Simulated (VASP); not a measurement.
**Ni: geometry relaxation (part 3 of 3)**

Ni (Fm-3m, 1 atom in the cell); Kohn-Sham DFT of a periodic cell, PBE, VASP PAW PBE potentials, recommended, spin-polarised (VASP 6.6.1); cutoff 200 eV, 20×20×20 k-mesh, Gaussian smearing of 0.1 eV, collinear spins. The structure derives from an entry of the Crystallography Open Database.

Geometry of the input (Å; fractional positions):
```
-0.0000  1.6613  1.6613
1.6613  -0.0000  1.6613
1.6613  1.6613  -0.0000
Ni 0.0000  1.0000  0.0000
```

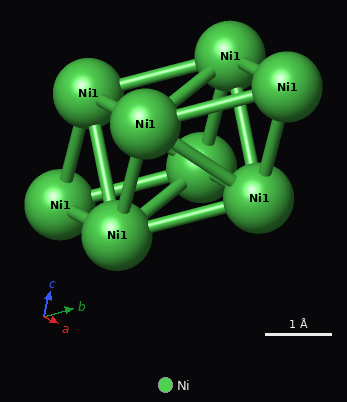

**Figure 1.** The geometry at step 4, counting from 0 (ball-and-stick view of the cell of the calculation, seen slightly off an axis; atoms are numbered from 1 in the order of the input).

## Parts of OUTCAR, continued
```
  FORCE on cell =-STRESS in cart. coord.  units (eV):
  Direction    XX          YY          ZZ          XY          YZ          ZX
  --------------------------------------------------------------------------------------
  -------------------------------------------------------------------------------------
  Total       -0.0029377     -0.0029377     -0.0029377      0.0000000      0.0000000     -0.0000000
  in kB       -0.5582997     -0.5582997     -0.5582997      0.0000000      0.0000000     -0.0000000
  external PRESSURE =      -0.5582997 kB  Pullay stress =       0.0000000 kB

 VOLUME and BASIS-vectors are now :
 -----------------------------------------------------------------------------
  energy-cutoff  :      200.00
  volume of cell :        8.43
      direct lattice vectors                 reciprocal lattice vectors
    -0.000000000  1.615378291  1.615378291    -0.309525021  0.309525021  0.309525021
     1.615378291  0.000000000  1.615378291     0.309525021 -0.309525021  0.309525021
     1.615378291  1.615378291  0.000000000     0.309525021  0.309525021 -0.309525021

 POSITION                                       TOTAL-FORCE (eV/Angst)
 -----------------------------------------------------------------------------------
      0.00000      0.00000      0.00000         0.000000      0.000000      0.000000
 -----------------------------------------------------------------------------------
    total drift:                               -0.000000      0.000000     -0.000000

  FREE ENERGIE OF THE ION-ELECTRON SYSTEM (eV)
  ---------------------------------------------------
  free  energy   TOTEN  =        -5.0010930975 eV

  energy  without entropy=       -4.9857940478  energy(sigma->0) =       -4.99344357

--------------------------------------- Ionic step        6  -------------------------------------------

 number of electron       9.9999957 magnetization      -0.0004497

------------------------ aborting loop because EDIFF is reached ----------------------------------------

  FORCE on cell =-STRESS in cart. coord.  units (eV):
  Direction    XX          YY          ZZ          XY          YZ          ZX
  --------------------------------------------------------------------------------------
  -------------------------------------------------------------------------------------
  Total        0.0892520      0.0892520      0.0892520      0.0000000      0.0000000      0.0000000
  in kB       16.9909494     16.9909494     16.9909494      0.0000000      0.0000000      0.0000000
  external PRESSURE =      16.9909494 kB  Pullay stress =       0.0000000 kB

 VOLUME and BASIS-vectors are now :
 -----------------------------------------------------------------------------
  energy-cutoff  :      200.00
  volume of cell :        8.42
      direct lattice vectors                 reciprocal lattice vectors
    -0.000000000  1.614458903  1.614458903    -0.309701287  0.309701287  0.309701287
     1.614458903  0.000000000  1.614458903     0.309701287 -0.309701287  0.309701287
     1.614458903  1.614458903  0.000000000     0.309701287  0.309701287 -0.309701287

 POSITION                                       TOTAL-FORCE (eV/Angst)
 -----------------------------------------------------------------------------------
      0.00000      0.00000      0.00000         0.000000     -0.000000      0.000000
 -----------------------------------------------------------------------------------
    total drift:                               -0.000000     -0.000000     -0.000000

  FREE ENERGIE OF THE ION-ELECTRON SYSTEM (eV)
  ---------------------------------------------------
  free  energy   TOTEN  =        -5.0010215727 eV

  energy  without entropy=       -4.9857715563  energy(sigma->0) =       -4.99339656

--------------------------------------- Ionic step        7  -------------------------------------------

 number of electron       9.9999979 magnetization       0.0006068

 number of electron       9.9999979 magnetization      -0.0000593

------------------------ aborting loop because EDIFF is reached ----------------------------------------

  FORCE on cell =-STRESS in cart. coord.  units (eV):
  Direction    XX          YY          ZZ          XY          YZ          ZX
  --------------------------------------------------------------------------------------
  -------------------------------------------------------------------------------------
  Total       -0.4942521     -0.4942521     -0.4942521      0.0000000      0.0000000      0.0000000
  in kB      -93.0964491    -93.0964491    -93.0964491      0.0000000      0.0000000      0.0000000
  external PRESSURE =     -93.0964491 kB  Pullay stress =       0.0000000 kB

 VOLUME and BASIS-vectors are now :
 -----------------------------------------------------------------------------
  energy-cutoff  :      200.00
  volume of cell :        8.51
      direct lattice vectors                 reciprocal lattice vectors
     0.000000000  1.620187690  1.620187690    -0.308606221  0.308606221  0.308606221
     1.620187690  0.000000000  1.620187690     0.308606221 -0.308606221  0.308606221
     1.620187690  1.620187690  0.000000000     0.308606221  0.308606221 -0.308606221

 POSITION                                       TOTAL-FORCE (eV/Angst)
 -----------------------------------------------------------------------------------
      1.62019      1.62019      0.00000         0.000000      0.000000     -0.000000
 -----------------------------------------------------------------------------------
    total drift:                                0.000000      0.000000     -0.000000

  FREE ENERGIE OF THE ION-ELECTRON SYSTEM (eV)
  ---------------------------------------------------
  free  energy   TOTEN  =        -4.9988605745 eV

  energy  without entropy=       -4.9833050834  energy(sigma->0) =       -4.99108283

--------------------------------------- Ionic step        8  -------------------------------------------

 number of electron       9.9999960 magnetization      -0.0001847

 number of electron       9.9999960 magnetization       0.0000598

 Free energy of the ion-electron system (eV)
  ---------------------------------------------------
  ext. energy  EPLUGINS =         0.00000000
  ---------------------------------------------------
  free energy    TOTEN  =        -5.00109331 eV

  energy without entropy =       -4.98579680  energy(sigma->0) =       -4.99344505

 E-fermi :  13.1836     XC(G=0): -14.8216

 val. band max:       13.1750223394   @ k =   0.5000   0.1000   0.0500
 cond. band min:      13.1843629256   @ k =  -0.3500   0.3500   0.1500
 fundamental gap:      0.0093405862
 Fermi energy:        13.1836255451

 spin component 1

 k-point     1 :       0.0000    0.0000    0.0000
  band No.  band energies     occupation
      1       2.5672      1.00000
      2      10.3957      1.00000
      3      10.3957      1.00000
      4      10.3957      1.00000
      5      12.0440      1.00000
      6      12.0440      1.00000
      7      39.4028      0.00000
      8      45.3443      0.00000
      9      45.3443      0.00000

 k-point     2 :       0.0500    0.0000    0.0000
  band No.  band energies     occupation
      1       2.6864      1.00000
      2      10.3572      1.00000
      3      10.4285      1.00000
      4      10.4285      1.00000
      5      12.0308      1.00000
      6      12.0308      1.00000
      7      39.2725      0.00000
      8      43.8826      0.00000
      9      45.2329      0.00000

 k-point     3 :       0.1000    0.0000    0.0000
  band No.  band energies     occupation
      1       3.0382      1.00000
      2      10.2513      1.00000
      3      10.5170      1.00000
      4      10.5170      1.00000
      5      12.0015      1.00000
      6      12.0015      1.00000
      7      38.4908      0.00000
      8      41.8389      0.00000
      9      44.9594      0.00000

 k-point     4 :       0.1500    0.0000    0.0000
  band No.  band energies     occupation
      1       3.6043      1.00000
      2      10.1070      1.00000
      3      10.6290      1.00000
      4      10.6290      1.00000
      5      11.9885      1.00000
      6      11.9885      1.00000
      7      36.3978      0.00000
      8      40.8841      0.00000
      9      44.6302      0.00000

 k-point     5 :       0.2000    0.0000    0.0000
  band No.  band energies     occupation
      1       4.3473      1.00000
      2       9.9718      1.00000
      3      10.6964      1.00000
      4      10.6964      1.00000
      5      11.9735      1.00000
      6      11.9735      1.00000
      7      33.6909      0.00000
      8      40.3817      0.00000
      9      44.2942      0.00000

 [... the levels of 18 k-points are left out ...]

 k-point    24 :      -0.3500    0.0500    0.0000
  band No.  band energies     occupation
      1       6.8670      1.00000
      2      10.4372      1.00000
      3      10.5189      1.00000
      4      10.6806      1.00000
      5      12.6320      1.00000
      6      13.1432      0.71614
      7      25.1631      0.00000
      8      37.9306      0.00000
      9      41.7891      0.00000

 [... further k-points ...]

 spin component 2

 k-point     1 :       0.0000    0.0000    0.0000
  band No.  band energies     occupation
      1       2.5673      1.00000
      2      10.3957      1.00000
      3      10.3957      1.00000
      4      10.3957      1.00000
      5      12.0441      1.00000
      6      12.0441      1.00000
      7      39.4028      0.00000
      8      45.3443      0.00000
      9      45.3443      0.00000

 k-point     2 :       0.0500    0.0000    0.0000
  band No.  band energies     occupation
      1       2.6864      1.00000
      2      10.3572      1.00000
      3      10.4285      1.00000
      4      10.4285      1.00000
      5      12.0309      1.00000
      6      12.0309      1.00000
      7      39.2726      0.00000
      8      43.8826      0.00000
      9      45.2329      0.00000

 k-point     3 :       0.1000    0.0000    0.0000
  band No.  band energies     occupation
      1       3.0382      1.00000
      2      10.2514      1.00000
      3      10.5170      1.00000
      4      10.5170      1.00000
      5      12.0015      1.00000
      6      12.0015      1.00000
      7      38.4909      0.00000
      8      41.8390      0.00000
      9      44.9594      0.00000

 k-point     4 :       0.1500    0.0000    0.0000
  band No.  band energies     occupation
      1       3.6044      1.00000
      2      10.1070      1.00000
      3      10.6291      1.00000
      4      10.6291      1.00000
      5      11.9886      1.00000
      6      11.9886      1.00000
      7      36.3979      0.00000
      8      40.8841      0.00000
      9      44.6303      0.00000

 k-point     5 :       0.2000    0.0000    0.0000
  band No.  band energies     occupation
      1       4.3473      1.00000
      2       9.9718      1.00000
      3      10.6964      1.00000
      4      10.6964      1.00000
      5      11.9736      1.00000
      6      11.9736      1.00000
      7      33.6910      0.00000
      8      40.3818      0.00000
      9      44.2942      0.00000

 [... the levels of 18 k-points are left out ...]

 k-point    24 :      -0.3500    0.0500    0.0000
  band No.  band energies     occupation
      1       6.8670      1.00000
      2      10.4373      1.00000
      3      10.5190      1.00000
      4      10.6806      1.00000
      5      12.6321      1.00000
      6      13.1433      0.71584
      7      25.1632      0.00000
      8      37.9306      0.00000
      9      41.7892      0.00000

 [... further k-points ...]

------------------------ aborting loop because EDIFF is reached ----------------------------------------

  FORCE on cell =-STRESS in cart. coord.  units (eV):
  Direction    XX          YY          ZZ          XY          YZ          ZX
  --------------------------------------------------------------------------------------
  -------------------------------------------------------------------------------------
  Total        0.0013190      0.0013190      0.0013190     -0.0000000     -0.0000000      0.0000000
  in kB        0.2506842      0.2506842      0.2506842     -0.0000000     -0.0000000      0.0000000
  external PRESSURE =       0.2506842 kB  Pullay stress =       0.0000000 kB

 VOLUME and BASIS-vectors are now :
 -----------------------------------------------------------------------------
  energy-cutoff  :      200.00
  volume of cell :        8.43
      direct lattice vectors                 reciprocal lattice vectors
    -0.000000000  1.615331363  1.615331363    -0.309534013  0.309534013  0.309534013
     1.615331363  0.000000000  1.615331363     0.309534013 -0.309534013  0.309534013
     1.615331363  1.615331363  0.000000000     0.309534013  0.309534013 -0.309534013

 POSITION                                       TOTAL-FORCE (eV/Angst)
 -----------------------------------------------------------------------------------
      0.00000      0.00000      0.00000         0.000000      0.000000     -0.000000
 -----------------------------------------------------------------------------------
    total drift:                               -0.000000      0.000000     -0.000000

  FREE ENERGIE OF THE ION-ELECTRON SYSTEM (eV)
  ---------------------------------------------------
  free  energy   TOTEN  =        -5.0010933075 eV

  energy  without entropy=       -4.9857967999  energy(sigma->0) =       -4.99344505

 reached required accuracy - stopping structural energy minimisation

 total charge

# of ion       s       p       d       tot
------------------------------------------
    1        0.620   0.770   8.611  10.001

 magnetization (x)

# of ion       s       p       d       tot
------------------------------------------
    1        0.000   0.000   0.000   0.000
```

## CONTCAR
```
Ni
   1.00000000000000
    -0.0000000000000000    1.6153313634160322    1.6153313634160322
     1.6153313634160322    0.0000000000000000    1.6153313634160322
     1.6153313634160322    1.6153313634160322    0.0000000000000000
  Ni
     1
Direct
     0.0000000000000000    0.0000000000000000    0.0000000000000000

  0.00000000E+00  0.00000000E+00  0.00000000E+00
```

## Trajectory as extended XYZ (Å, eV, eV/Å), 8 frames, from step=0 to step=7
```
1
Lattice="0.0000 1.6613 1.6613 1.6613 0.0000 1.6613 1.6613 1.6613 0.0000" Properties=species:S:1:pos:R:3:forces:R:3 step=0 energy=-4.83137
Ni    0.0000    0.0000    0.0000    0.0000   0.0000   0.0000
1
Lattice="-0.0000 1.2724 1.2724 1.2724 0.0000 1.2724 1.2724 1.2724 0.0000" Properties=species:S:1:pos:R:3:forces:R:3 step=1 energy=9.87444
Ni    0.0000    0.0000    0.0000    0.0000   0.0000   0.0000
1
Lattice="-0.0000 1.6236 1.6236 1.6236 0.0000 1.6236 1.6236 1.6236 0.0000" Properties=species:S:1:pos:R:3:forces:R:3 step=2 energy=-4.99458
Ni    0.0000    0.0000    0.0000    0.0000   0.0000   0.0000
1
Lattice="-0.0000 1.6175 1.6175 1.6175 0.0000 1.6175 1.6175 1.6175 0.0000" Properties=species:S:1:pos:R:3:forces:R:3 step=3 energy=-5.00066
Ni    0.0000    0.0000    0.0000    0.0000   0.0000   0.0000
1
Lattice="-0.0000 1.6154 1.6154 1.6154 0.0000 1.6154 1.6154 1.6154 0.0000" Properties=species:S:1:pos:R:3:forces:R:3 step=4 energy=-5.00109
Ni    0.0000    0.0000    0.0000    0.0000   0.0000   0.0000
1
Lattice="-0.0000 1.6145 1.6145 1.6145 0.0000 1.6145 1.6145 1.6145 0.0000" Properties=species:S:1:pos:R:3:forces:R:3 step=5 energy=-5.00102
Ni    0.0000    0.0000    0.0000    0.0000   0.0000   0.0000
1
Lattice="0.0000 1.6202 1.6202 1.6202 0.0000 1.6202 1.6202 1.6202 0.0000" Properties=species:S:1:pos:R:3:forces:R:3 step=6 energy=-4.99886
Ni    1.6202    1.6202    0.0000    0.0000   0.0000   0.0000
1
Lattice="-0.0000 1.6153 1.6153 1.6153 0.0000 1.6153 1.6153 1.6153 0.0000" Properties=species:S:1:pos:R:3:forces:R:3 step=7 energy=-5.00109
Ni    0.0000    0.0000    0.0000    0.0000   0.0000   0.0000
```

Cost: the PBE cell relaxation behind this took 31 s of wall time on one MPI rank of Intel Xeon 6975P-C (Granite Rapids). Launch command: `mpirun -np 1 vasp_std > vasp.out`. The host was shared with other jobs.

Follow-up:

A setting needs another look in the VASP run above. ENCUT = 200 eV lies below the default cutoff (ENMAX) of the Ni potential. An incomplete basis shows most in the stress, where it acts as a false pressure (Pulay stress), and so also in a relaxed cell. The usual choice for stresses is about 1.3 times the largest ENMAX.

The run was repeated with this line in the INCAR, and nothing else changed:

```
ENCUT = 360
```

|  | first run | second run |
| --- | --- | --- |
| relaxed volume per atom (Å³) | 8.43 | 10.88 |
| relaxed length of the first cell vector (Å) | 2.284 | 2.487 |
| size of the cell's net moment (μB) | 0.00 | 0.63 |

With the change the relaxed volume per atom grows by 2.45 Å³ (29 %) and the net moment rises by 0.63 μB. The two runs also end with different moments, so these changes may include one of magnetic state.

Both runs used VASP 6.6.1, the later one in a build with local bug fixes that don't change this comparison. The second took 80 s on one core of an Intel Xeon 6975P-C, on a shared host.
